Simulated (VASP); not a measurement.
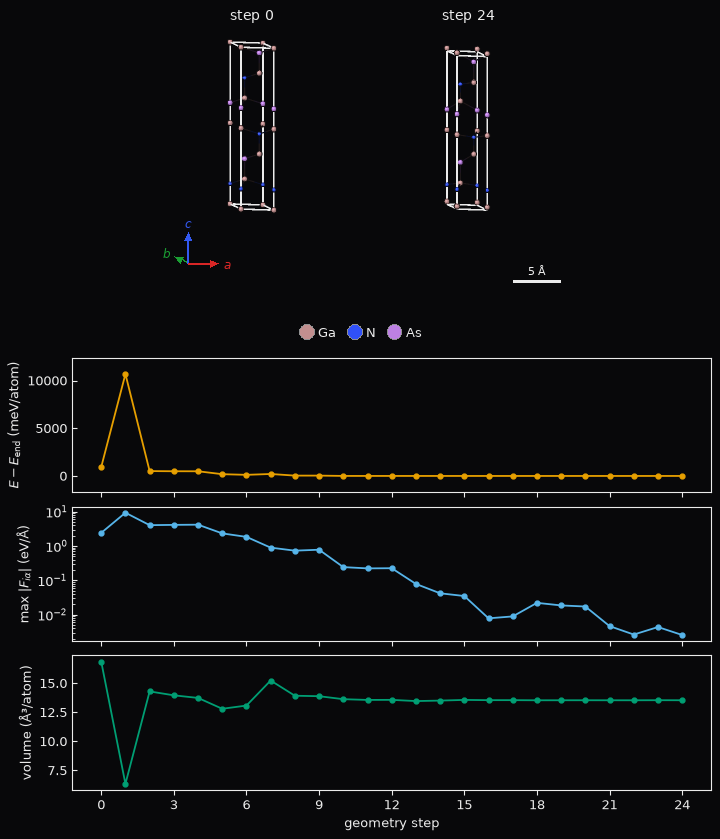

First and last geometry of a relaxation of crystalline Ga2AsN (a generated structure, set up in R3m), with the history of the run. A ball-and-stick model of the conventional cell (3 times the calculation's cell), seen slightly off an axis. Lengths and directions refer to the drawn axes.

The run lets cell and atoms move.

Level of theory: VASP, Kohn-Sham DFT of a periodic cell, PBEsol, VASP PAW PBE potentials, recommended.

The input:
```
SYSTEM = Ga2AsN
PREC = Accurate
ENCUT = 200
EDIFF = 1E-7
ISMEAR = 0
SIGMA = 0.02
LREAL = .False.
LASPH = .True.
NELM = 60
ALGO = Normal
ISIF = 3
LWAVE = .False.
LCHARG = .False.
GGA = PS
IBRION = 2
NSW = 60
EDIFFG = -0.005
```

Command:
```bash
cat potpaw_PBE.64/Ga_d/POTCAR potpaw_PBE.64/N/POTCAR potpaw_PBE.64/As/POTCAR > POTCAR
mpirun -np 1 vasp_std > vasp.out
```

**What do the curves and the structures tell?**

It converged. After 24 geometry steps the energy has fallen by 934 meV per atom. The largest force component goes from 2.4 to 0.0026 eV/Å. Pressure: −54.81 GPa at the start and 0.02 GPa at the end. A Ga atom moves most relative to the cell: 0.30 Å along +c. By element the largest moves are Ga 0.30 Å, As 0.10 Å, N 0.06 Å. The volume changes by −19.7 %, with a = b 3.626 → 3.336 Å (−8.0 %), c 17.766 → 16.850 Å (−5.2 %). Among the contacts that change: Ga–N 2.221 → 1.862 Å, Ga–N 2.221 → 1.964 Å, As–Ga 2.221 → 2.264 Å. Among the angles between lasting bonds that change: Ga–As–Ga 109.5° → 97.4°, As–Ga–As 109.5° → 97.4°, N–Ga–As 109.5° → 119.9°. The space group stays R3m (No. 160). At step 1 the optimiser overshot: the energy rose above the start, and the next steps came back. The volume changes by over a tenth within one run on a fixed set of plane waves, so the end point should be relaxed again from the new cell. It ran on 1 thread of Intel(R) Xeon(R) 6975P-C (Granite Rapids), on a shared host.

Time and hardware: the PBEsol cell relaxation behind this (4 atoms in its input) needed 3.5 min on one MPI rank of Intel Xeon 6975P-C (Granite Rapids). The machine was shared, so the time is rough.

Refining the calculation:

There is a fault in the input of the VASP run above. ENCUT = 200 eV lies below the default cutoff (ENMAX) of the N potential. An incomplete basis shows most in the stress, where it acts as a false pressure (Pulay stress), and so also in a relaxed cell. The usual choice for stresses is about 1.3 times the largest ENMAX.

So the calculation was run again with this line in the INCAR, and nothing else changed:

```
ENCUT = 520
```

|  | first run | second run |
| --- | --- | --- |
| relaxed volume per atom (Å³) | 13.53 | 16.67 |
| relaxed length of the first cell vector (Å) | 3.336 | 3.576 |
| relaxed length of the third cell vector (Å) | 5.938 | 6.366 |

With the change the relaxed volume per atom grows by 3.14 Å³ (23 %). As far as this setting goes, the second run's values are the better ones. The other settings and the input cell are as before, and weren't tested. The table's cell vectors are those of the input file, which needn't be the axes named or drawn above.

Both runs used VASP 6.6.1, the later one in a build with local bug fixes that don't change this comparison. The second took 7.9 min on one core of an Intel Xeon 6975P-C, on a shared host.
